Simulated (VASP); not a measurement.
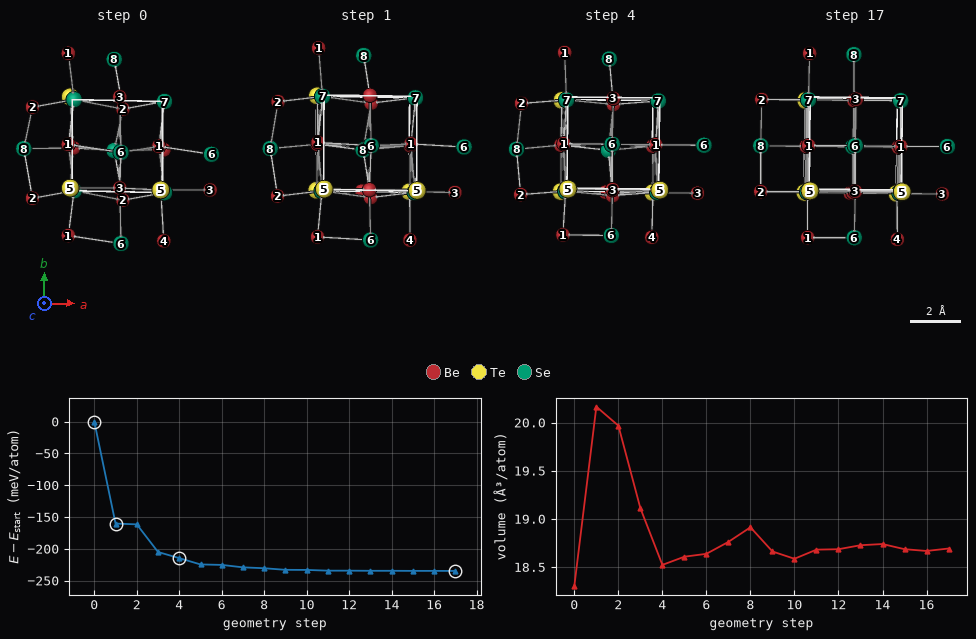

Frames of a relaxation of crystalline Be$_{4}$TeSe$_{3}$ (a generated structure, set up in P1), marked on the history of the run. Style: ball-and-stick. Shown: the cell of the calculation, reduced to other axes, along the c axis. Lengths and directions refer to the drawn axes.

The run lets cell and atoms move.

Computed with VASP, Kohn-Sham DFT of a periodic cell, PBE, VASP PAW PBE potentials, recommended.

Input file:
```
PREC = Normal
ENCUT = 520
EDIFF = 1E-5
ISMEAR = 0
SIGMA = 0.05
LREAL = Auto
LASPH = T
NELM = 80
ALGO = Fast
ISIF = 3
LWAVE = F
LCHARG = F
GGA = PE
IBRION = 2
NSW = 110
EDIFFG = -0.03
ISYM = 0
```

Run as
```bash
cat potpaw_PBE.64/Be/POTCAR potpaw_PBE.64/Te/POTCAR potpaw_PBE.64/Se/POTCAR > POTCAR
mpirun -np 1 vasp_std > vasp.out
```

What happens along the run?

Answer. The atom that moves furthest relative to the cell is Be2 (0.36 Å roughly along [−3 3 1]). Largest moves by element: Be 0.36 Å, Se 0.25 Å, Te 0.21 Å. The drawn cell changes as follows: a 3.695 → 3.762 Å (+1.8 %), b 3.720 → 3.759 Å (+1.1 %), c 10.668 → 10.576 Å (−0.9 %), α 90.8° → 90.0°, β 92.3° → 90.1°, γ 91.2° → 90.0°; the volume changes by +2.1 %. Some distances before and after: Te5–Se6 3.429 → 3.827 Å, Be3–Se6 1.925 → 2.264 Å, Be1–Se6 2.588 → 2.267 Å, Be3–Se6 (another image) 2.565 → 2.264 Å. Among the angles between lasting bonds that change: Se7–Be2–Se8 125.0° → 108.2°, Se7–Be2–Se8 91.6° → 108.3°, Be1–Se6–Be3 124.4° → 108.1°. The space group stays P1 (No. 1). After 17 geometry steps the energy has fallen by 235 meV per atom. The largest force component goes from 3.4 to 0.024 eV/Å. The pressure goes from 6.00 to 0.02 GPa. It ran on 1 thread of Intel(R) Xeon(R) Platinum 8259CL CPU @ 2.50GHz (Skylake/Cascade Lake), on a shared host. From step 0 to 1: Se6 moves most (0.21 Å), volume +10.2 %, energy −160 meV per atom. From step 1 to 4: Se6 moves most (0.11 Å), volume −8.1 %, energy −54.4 meV per atom. From step 4 to 17: Be2 moves most (0.19 Å), volume +0.9 %, energy −20.1 meV per atom.

Timing: the PBE cell relaxation behind this (8 atoms in its input) needed 6.6 min of wall time on one MPI rank of Intel Xeon Platinum 8259CL (Skylake/Cascade Lake). The machine was shared with other jobs.

Refining the calculation:

There is a warning in the output of the VASP run above:

```
You have a (more or less) 'small supercell' and for smaller cells
it is recommended to use the reciprocal-space projection scheme!
The real-space optimization is not efficient for small cells and it
is also less accurate ...
Therefore, set LREAL=.FALSE. in the INCAR file.
```

LREAL = Auto evaluates the projectors on a real-space grid. That approximation is meant to save time in large cells, and LREAL = .FALSE. avoids its error.

So the calculation was run again with this line in the INCAR, and nothing else changed:

```
LREAL = .FALSE.
```

The warning no longer appears.

|  | first run | second run |
| --- | --- | --- |
| relaxed length of the first cell vector (Å) | 3.759 | 3.762 |
| relaxed length of the second cell vector (Å) | 3.762 | 3.761 |
| relaxed length of the third cell vector (Å) | 10.576 | 10.574 |
| gap on the k mesh (eV) | 2.14 | 2.14 |

Here the values hardly move, which could only be known by checking. The table's cell vectors are those of the input file, which needn't be the axes named or drawn above.

Both runs used VASP 6.6.1, the later one in a build with local bug fixes. The second took 289 s on one core of an Intel Xeon 6975P-C, on a shared host.
